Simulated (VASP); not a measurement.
**GeSi₃: geometry relaxation (part 4 of 4)**

GeSi₃ (P1, 8 atoms in the cell); Kohn-Sham DFT of a periodic cell, PBE, VASP PAW PBE potentials, recommended, no spin polarisation (VASP 6.6.1); cutoff 520 eV, 3×6×4 k-mesh, Gaussian smearing of 0.15 eV. The structure was built on a prototype by a generator; it need not be a known phase.

Geometry of the input (Å; fractional positions):
```
7.9093  0.1031  0.1435
0.0515  3.9884  -0.0409
0.1014  -0.0578  5.4223
Si 0.2476  0.5136  0.4847
Si 0.7480  0.5111  0.5002
Si 0.2531  0.0170  0.7491
Si 0.7564  0.0126  0.7428
Si 0.9941  0.4886  0.2438
Si 0.5053  0.4878  0.2685
Ge 0.0011  0.9922  0.0009
Ge 0.5097  0.0106  0.9931
```

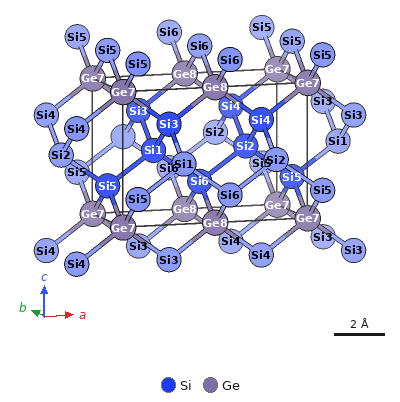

Fig. 1: The geometry at step 14, counting from 0 (ball-and-stick view of the cell of the calculation, seen slightly off an axis; neighbours outside the cell are drawn fainter; atoms are numbered from 1 in the order of the input).

## Trajectory as extended XYZ, continued
```
8
Lattice="7.8379 0.0026 0.0037 0.0018 3.9167 0.0042 0.0045 0.0051 5.4973" Properties=species:S:1:pos:R:3:forces:R:3 step=4 energy=-41.41241
Si    1.9388    2.0148    2.7267    0.1889  -0.0827   0.0451
Si    5.8981    2.0069    2.7585   -0.1880  -0.0800  -0.1089
Si    1.9903    0.0547    4.0757    0.0869  -0.0581   0.0403
Si    5.9270    0.0452    4.0798   -0.2082  -0.0075   0.0575
Si    7.8135    1.9354    1.3941    0.2361   0.0581  -0.1131
Si    3.9340    1.9671    1.4118   -0.0772  -0.1074   0.0573
Ge    0.0282    3.8925    5.4757    0.0909   0.1027   0.1681
Ge    3.9667    3.9120    0.0062   -0.1293   0.1749  -0.1461
8
Lattice="7.8294 -0.0042 -0.0033 -0.0016 3.9196 -0.0024 -0.0005 -0.0042 5.5186" Properties=species:S:1:pos:R:3:forces:R:3 step=5 energy=-41.42507
Si    1.9428    2.0066    2.7364    0.1041  -0.1231   0.0614
Si    5.8810    1.9956    2.7543   -0.0625  -0.0848  -0.0420
Si    1.9878    0.0419    4.0904    0.0037   0.0027   0.0089
Si    5.9051    0.0315    4.0939   -0.0476   0.0171  -0.0004
Si    7.8137    1.9304    1.3869    0.1326   0.1083  -0.0182
Si    3.9203    1.9601    1.4104   -0.0230   0.0191  -0.0620
Ge    0.0262    3.8924    5.4964    0.0007   0.0281   0.0446
Ge    3.9537   -0.0059    5.5108   -0.1079   0.0325   0.0076
8
Lattice="7.8253 -0.0075 -0.0068 -0.0033 3.9210 -0.0056 -0.0029 -0.0087 5.5291" Properties=species:S:1:pos:R:3:forces:R:3 step=6 energy=-41.42616
Si    1.9448    2.0025    2.7411    0.0572  -0.1307   0.0641
Si    5.8726    1.9901    2.7523   -0.0130  -0.1054  -0.0177
Si    1.9866    0.0356    4.0975   -0.0265   0.0318  -0.0133
Si    5.8943    0.0248    4.1008    0.0215   0.0206  -0.0295
Si    7.8139    1.9279    1.3834    0.0843   0.1368   0.0352
Si    3.9136    1.9567    1.4098    0.0137   0.0839  -0.1059
Ge    0.0253    3.8924    5.5066   -0.0410  -0.0085  -0.0125
Ge    3.9460   -0.0090    5.5166   -0.0963  -0.0286   0.0796
8
Lattice="7.8206 -0.0075 -0.0091 -0.0033 3.9108 0.0005 -0.0046 -0.0001 5.5291" Properties=species:S:1:pos:R:3:forces:R:3 step=7 energy=-41.43047
Si    1.9516    1.9928    2.7493    0.0122  -0.0056  -0.0002
Si    5.8638    1.9819    2.7492    0.0691   0.0260  -0.0223
Si    1.9847    0.0410    4.0967   -0.0704  -0.0845   0.0252
Si    5.8838    0.0312    4.0996    0.0342  -0.0869  -0.0053
Si   -0.0008    1.9410    1.3936   -0.0025   0.0266   0.1077
Si    3.9078    1.9566    1.4062    0.0281   0.0372  -0.0698
Ge    0.0251    3.8939    5.5154   -0.0520   0.0743  -0.0732
Ge    3.9332    0.0016    5.5160   -0.0187   0.0128   0.0379
8
Lattice="7.8201 -0.0075 -0.0094 -0.0033 3.9097 0.0011 -0.0047 0.0008 5.5290" Properties=species:S:1:pos:R:3:forces:R:3 step=8 energy=-41.43040
Si    1.9523    1.9917    2.7502    0.0097   0.0112  -0.0133
Si    5.8628    1.9811    2.7488    0.0760   0.0364  -0.0243
Si    1.9845    0.0416    4.0966   -0.0738  -0.0948   0.0284
Si    5.8827    0.0319    4.0995    0.0373  -0.0981  -0.0033
Si    0.0003    1.9416    1.3940   -0.0148   0.0209   0.1145
Si    3.9072    1.9566    1.4058    0.0321   0.0211  -0.0581
Ge    0.0250    3.8941    5.5164   -0.0535   0.0852  -0.0786
Ge    3.9318    0.0028    5.5159   -0.0130   0.0181   0.0346
8
Lattice="7.8204 -0.0075 -0.0092 -0.0033 3.9104 0.0007 -0.0046 0.0002 5.5291" Properties=species:S:1:pos:R:3:forces:R:3 step=9 energy=-41.43046
Si    1.9518    1.9924    2.7496    0.0140  -0.0048  -0.0030
Si    5.8635    1.9817    2.7491    0.0725   0.0268  -0.0252
Si    1.9846    0.0412    4.0967   -0.0703  -0.0906   0.0247
Si    5.8835    0.0314    4.0995    0.0381  -0.0947  -0.0055
Si   -0.0005    1.9412    1.3938   -0.0039   0.0253   0.1080
Si    3.9077    1.9566    1.4061    0.0315   0.0305  -0.0684
Ge    0.0251    3.8940    5.5157   -0.0459   0.0894  -0.0667
Ge    3.9328    0.0020    5.5160   -0.0361   0.0181   0.0361
8
Lattice="7.8171 -0.0036 -0.0030 -0.0013 3.9081 0.0000 -0.0002 -0.0008 5.5198" Properties=species:S:1:pos:R:3:forces:R:3 step=10 energy=-41.43289
Si    1.9581    1.9884    2.7481    0.0072  -0.0083  -0.0132
Si    5.8664    1.9818    2.7459    0.0259  -0.0109  -0.0024
Si    1.9836    0.0365    4.0926   -0.0341  -0.0579   0.0091
Si    5.8842    0.0287    4.0973   -0.0025  -0.0481  -0.0144
Si    0.0053    1.9442    1.3969    0.0098   0.0518   0.0211
Si    3.9087    1.9598    1.4010    0.0502   0.0137   0.0195
Ge    0.0295    3.8965    5.5034   -0.0614   0.0456   0.0132
Ge    3.9305    0.0047    5.5120    0.0050   0.0141  -0.0330
8
Lattice="7.8160 -0.0023 -0.0008 -0.0007 3.9073 -0.0002 0.0013 -0.0011 5.5166" Properties=species:S:1:pos:R:3:forces:R:3 step=11 energy=-41.43302
Si    1.9602    1.9870    2.7476    0.0103  -0.0164  -0.0130
Si    5.8673    1.9818    2.7448    0.0122  -0.0215   0.0065
Si    1.9832    0.0348    4.0912   -0.0245  -0.0453   0.0037
Si    5.8845    0.0278    4.0965   -0.0155  -0.0324  -0.0256
Si    0.0073    1.9452    1.3980    0.0097   0.0543  -0.0037
Si    3.9090    1.9609    1.3992    0.0594   0.0075   0.0480
Ge    0.0310    3.8974    5.4991   -0.0653   0.0382   0.0403
Ge    3.9297    0.0056    5.5106    0.0136   0.0155  -0.0562
8
Lattice="7.8279 0.0006 0.0017 0.0008 3.9137 -0.0006 0.0031 -0.0016 5.5184" Properties=species:S:1:pos:R:3:forces:R:3 step=12 energy=-41.43480
Si    1.9679    1.9878    2.7497    0.0062  -0.0211  -0.0155
Si    5.8799    1.9854    2.7457   -0.0056  -0.0516   0.0331
Si    1.9843    0.0302    4.0941   -0.0121  -0.0248  -0.0019
Si    5.8942    0.0251    4.0987   -0.0365   0.0040  -0.0289
Si    0.0114    1.9533    1.4021    0.0157   0.0489  -0.0471
Si    3.9188    1.9674    1.3988    0.0582   0.0128   0.0527
Ge    0.0306    3.9087    5.5004   -0.0512   0.0214   0.0723
Ge    3.9346    0.0084    5.5130    0.0254   0.0104  -0.0647
8
Lattice="7.8294 0.0010 0.0020 0.0010 3.9144 -0.0006 0.0033 -0.0016 5.5186" Properties=species:S:1:pos:R:3:forces:R:3 step=13 energy=-41.43488
Si    1.9688    1.9879    2.7500    0.0017  -0.0257  -0.0140
Si    5.8814    1.9858    2.7458   -0.0046  -0.0555   0.0352
Si    1.9844    0.0296    4.0944   -0.0103  -0.0231  -0.0025
Si    5.8954    0.0248    4.0990   -0.0394   0.0093  -0.0281
Si    0.0119    1.9543    1.4026    0.0177   0.0471  -0.0539
Si    3.9199    1.9682    1.3987    0.0600   0.0134   0.0534
Ge    0.0306    3.9101    5.5005   -0.0509   0.0231   0.0766
Ge    3.9352    0.0087    5.5133    0.0258   0.0114  -0.0666
8
Lattice="7.8322 0.0017 0.0026 0.0013 3.9160 -0.0007 0.0037 -0.0017 5.5191" Properties=species:S:1:pos:R:3:forces:R:3 step=14 energy=-41.43498
Si    1.9706    1.9881    2.7505    0.0046  -0.0323  -0.0130
Si    5.8844    1.9867    2.7460   -0.0107  -0.0638   0.0371
Si    1.9847    0.0285    4.0951   -0.0100  -0.0129  -0.0022
Si    5.8977    0.0241    4.0995   -0.0459   0.0215  -0.0318
Si    0.0129    1.9562    1.4036    0.0184   0.0462  -0.0572
Si    3.9223    1.9698    1.3986    0.0581   0.0156   0.0517
Ge    0.0304    3.9128    5.5008   -0.0461   0.0169   0.0845
Ge    3.9364    0.0094    5.5139    0.0316   0.0089  -0.0692
8
Lattice="7.8341 0.0018 0.0009 0.0014 3.9160 0.0008 0.0026 0.0003 5.5177" Properties=species:S:1:pos:R:3:forces:R:3 step=15 energy=-41.43648
Si    1.9725    1.9862    2.7501    0.0191  -0.0286  -0.0184
Si    5.8860    1.9843    2.7453    0.0232  -0.0303   0.0191
Si    1.9820    0.0266    4.0942   -0.0253  -0.0123   0.0036
Si    5.8961    0.0240    4.0954   -0.0225   0.0037  -0.0051
Si    0.0150    1.9614    1.4039   -0.0098   0.0203  -0.0350
Si    3.9268    1.9722    1.3991    0.0156   0.0011   0.0257
Ge    0.0240    0.0026    5.5034   -0.0222   0.0268   0.0351
Ge    3.9357    0.0128    5.5086    0.0220   0.0193  -0.0251
8
Lattice="7.8351 0.0019 0.0000 0.0014 3.9160 0.0016 0.0019 0.0014 5.5170" Properties=species:S:1:pos:R:3:forces:R:3 step=16 energy=-41.43692
Si    1.9735    1.9851    2.7499    0.0293  -0.0209  -0.0176
Si    5.8869    1.9830    2.7449    0.0399  -0.0124   0.0121
Si    1.9805    0.0255    4.0936   -0.0384  -0.0087   0.0069
Si    5.8952    0.0240    4.0931   -0.0111  -0.0019   0.0113
Si    0.0162    1.9643    1.4040   -0.0242  -0.0036  -0.0259
Si    3.9293    1.9735    1.3994   -0.0057  -0.0113   0.0025
Ge    0.0212    0.0058    5.5045   -0.0090   0.0333   0.0105
Ge    3.9354    0.0147    5.5057    0.0193   0.0255   0.0002
8
Lattice="7.8372 0.0021 -0.0018 0.0015 3.9159 0.0032 0.0006 0.0037 5.5155" Properties=species:S:1:pos:R:3:forces:R:3 step=17 energy=-41.43686
Si    1.9756    1.9830    2.7494    0.0301  -0.0056  -0.0164
Si    5.8886    1.9804    2.7442    0.0759   0.0160  -0.0003
Si    1.9775    0.0234    4.0926   -0.0528   0.0041   0.0186
Si    5.8933    0.0238    4.0886    0.0053  -0.0283   0.0275
Si    0.0186    1.9701    1.4044   -0.0493  -0.0305   0.0000
Si    3.9343    1.9762    1.3999   -0.0382  -0.0331  -0.0333
Ge    0.0155    0.0122    5.5067    0.0155   0.0424  -0.0382
Ge    3.9347    0.0186    5.4998    0.0134   0.0351   0.0421
8
Lattice="7.8359 0.0020 -0.0006 0.0015 3.9160 0.0021 0.0015 0.0022 5.5165" Properties=species:S:1:pos:R:3:forces:R:3 step=18 energy=-41.43704
Si    1.9742    1.9844    2.7497    0.0327  -0.0209  -0.0148
Si    5.8874    1.9822    2.7447    0.0594  -0.0014   0.0072
Si    1.9795    0.0248    4.0933   -0.0457  -0.0117   0.0137
Si    5.8945    0.0239    4.0916   -0.0034  -0.0159   0.0183
Si    0.0170    1.9663    1.4042   -0.0273  -0.0118  -0.0186
Si    3.9310    1.9745    1.3996   -0.0182  -0.0246  -0.0095
Ge    0.0192    0.0080    5.5053   -0.0152   0.0512   0.0063
Ge    3.9351    0.0160    5.5037    0.0177   0.0351  -0.0027
8
Lattice="7.8365 0.0021 -0.0012 0.0015 3.9159 0.0026 0.0010 0.0029 5.5160" Properties=species:S:1:pos:R:3:forces:R:3 step=19 energy=-41.43700
Si    1.9749    1.9837    2.7496    0.0295  -0.0154  -0.0146
Si    5.8880    1.9813    2.7444    0.0659   0.0099   0.0047
Si    1.9785    0.0241    4.0929   -0.0461   0.0004   0.0186
Si    5.8939    0.0239    4.0901   -0.0014  -0.0193   0.0225
Si    0.0178    1.9682    1.4043   -0.0402  -0.0242  -0.0131
Si    3.9326    1.9753    1.3997   -0.0313  -0.0247  -0.0215
Ge    0.0173    0.0101    5.5060    0.0078   0.0404  -0.0234
Ge    3.9349    0.0173    5.5017    0.0158   0.0329   0.0267
8
Lattice="7.8361 0.0020 -0.0009 0.0015 3.9159 0.0023 0.0013 0.0025 5.5163" Properties=species:S:1:pos:R:3:forces:R:3 step=20 energy=-41.43704
Si    1.9745    1.9841    2.7496    0.0306  -0.0209  -0.0157
Si    5.8877    1.9818    2.7446    0.0619   0.0037   0.0068
Si    1.9790    0.0245    4.0931   -0.0422  -0.0050   0.0158
Si    5.8943    0.0239    4.0909   -0.0009  -0.0173   0.0198
Si    0.0174    1.9671    1.4042   -0.0332  -0.0186  -0.0158
Si    3.9317    1.9748    1.3996   -0.0259  -0.0264  -0.0150
Ge    0.0184    0.0089    5.5056   -0.0079   0.0498  -0.0031
Ge    3.9350    0.0166    5.5028    0.0177   0.0347   0.0071
8
Lattice="7.8304 -0.0004 0.0010 0.0003 3.9141 0.0003 0.0026 -0.0004 5.5170" Properties=species:S:1:pos:R:3:forces:R:3 step=21 energy=-41.43759
Si    1.9759    1.9781    2.7486   -0.0079  -0.0100  -0.0065
Si    5.8869    1.9755    2.7460    0.0262  -0.0051  -0.0015
Si    1.9750    0.0192    4.0952   -0.0128   0.0142   0.0021
Si    5.8895    0.0179    4.0926    0.0160  -0.0039   0.0158
Si    0.0171    1.9677    1.4025   -0.0064   0.0162   0.0025
Si    3.9298    1.9719    1.3996    0.0055   0.0101  -0.0222
Ge    0.0167    0.0109    5.5083    0.0007  -0.0092  -0.0292
Ge    3.9341    0.0151    5.5027   -0.0212  -0.0122   0.0390
8
Lattice="7.8309 -0.0002 0.0008 0.0004 3.9142 0.0005 0.0025 -0.0001 5.5169" Properties=species:S:1:pos:R:3:forces:R:3 step=22 energy=-41.43758
Si    1.9758    1.9786    2.7487   -0.0045  -0.0138  -0.0073
Si    5.8870    1.9760    2.7458    0.0297  -0.0085  -0.0006
Si    1.9753    0.0197    4.0950   -0.0132   0.0102   0.0027
Si    5.8899    0.0184    4.0925    0.0155  -0.0082   0.0158
Si    0.0171    1.9676    1.4027   -0.0079   0.0105   0.0014
Si    3.9300    1.9721    1.3996    0.0040   0.0043  -0.0212
Ge    0.0168    0.0108    5.5080   -0.0088   0.0066  -0.0202
Ge    3.9342    0.0152    5.5027   -0.0148  -0.0011   0.0293
8
Lattice="7.8307 -0.0003 0.0009 0.0003 3.9142 0.0004 0.0025 -0.0003 5.5169" Properties=species:S:1:pos:R:3:forces:R:3 step=23 energy=-41.43759
Si    1.9758    1.9784    2.7487   -0.0064  -0.0114  -0.0069
Si    5.8869    1.9757    2.7459    0.0277  -0.0063  -0.0011
Si    1.9752    0.0194    4.0951   -0.0129   0.0127   0.0021
Si    5.8897    0.0182    4.0925    0.0154  -0.0056   0.0158
Si    0.0171    1.9677    1.4026   -0.0074   0.0132   0.0021
Si    3.9299    1.9720    1.3996    0.0045   0.0074  -0.0217
Ge    0.0168    0.0109    5.5081   -0.0026  -0.0027  -0.0253
Ge    3.9341    0.0151    5.5027   -0.0183  -0.0074   0.0350
8
Lattice="7.8280 -0.0019 -0.0006 -0.0005 3.9140 0.0002 0.0015 -0.0005 5.5198" Properties=species:S:1:pos:R:3:forces:R:3 step=24 energy=-41.43778
Si    1.9743    1.9768    2.7492   -0.0026   0.0014  -0.0032
Si    5.8858    1.9737    2.7461    0.0059   0.0003   0.0018
Si    1.9726    0.0191    4.0971   -0.0050  -0.0001  -0.0024
Si    5.8874    0.0163    4.0942   -0.0040  -0.0053   0.0065
Si    0.0160    1.9684    1.4032    0.0021   0.0101  -0.0127
Si    3.9283    1.9714    1.3984    0.0023  -0.0038   0.0080
Ge    0.0151    0.0111    5.5100    0.0047  -0.0001   0.0033
Ge    3.9309    0.0141    5.5063   -0.0035  -0.0025  -0.0014
```

## Key numbers

```json
{"quantity": "outcome", "value": "converged"}
{"quantity": "space group (tolerance 0.01 Å)", "value": "P1 (1) → Pm (6)"}
{"quantity": "electrons treated", "value": "52"}
{"quantity": "free energy", "value": "−41.4378 eV"}
{"quantity": "gap on the k-point mesh", "value": "0.39 eV"}
{"quantity": "pressure", "value": "0.03 GPa"}
{"quantity": "final volume", "value": "169.12 Å³"}
{"quantity": "largest force (length of the vector) at the end", "value": "0.016 eV/Å"}
{"quantity": "final cell", "value": "a = 7.828 Å, b = 3.914 Å, c = 5.520 Å, α = 90.00°, β = 89.99°, γ = 90.02°"}
{"quantity": "wall time", "value": "11 min (CPU time 20 min)"}
{"quantity": "peak memory", "value": "0.25 GiB"}
```

Hardware used: 2 MPI ranks of Intel Xeon Platinum 8375C (Ice Lake). The host was shared with other jobs.

Refining the calculation:

There is a warning in the output of the VASP run above:

```
You have a (more or less) 'small supercell' and for smaller cells
it is recommended to use the reciprocal-space projection scheme!
The real-space optimization is not efficient for small cells and it
is also less accurate ...
Therefore, set LREAL=.FALSE. in the INCAR file.
```

LREAL = Auto evaluates the projectors on a real-space grid. That approximation is meant to save time in large cells, and LREAL = .FALSE. avoids its error.

The run was repeated with this line in the INCAR, all else as before:

```
LREAL = .FALSE.
```

The warning no longer appears.

|  | first run | second run |
| --- | --- | --- |
| energy per atom, σ → 0 (eV) | -5.1797 | -5.1793 |
| relaxed volume per atom (Å³) | 21.14 | 21.17 |
| relaxed length of the first cell vector (Å) | 7.828 | 7.835 |
| relaxed length of the second cell vector (Å) | 3.914 | 3.917 |
| relaxed length of the third cell vector (Å) | 5.520 | 5.518 |
| gap on the k mesh (eV) | 0.39 | 0.40 |

Here the values hardly move, which could only be known by checking.

Both runs used VASP 6.6.1, the later one in a build with local bug fixes. The second took 7.2 min on one core of an Intel Xeon 6975P-C, on a shared host.

Command line:

```sh
cat potpaw_PBE.64/Si/POTCAR potpaw_PBE.64/Ge_d/POTCAR > POTCAR
mpirun -np 2 vasp_std > vasp.out
```
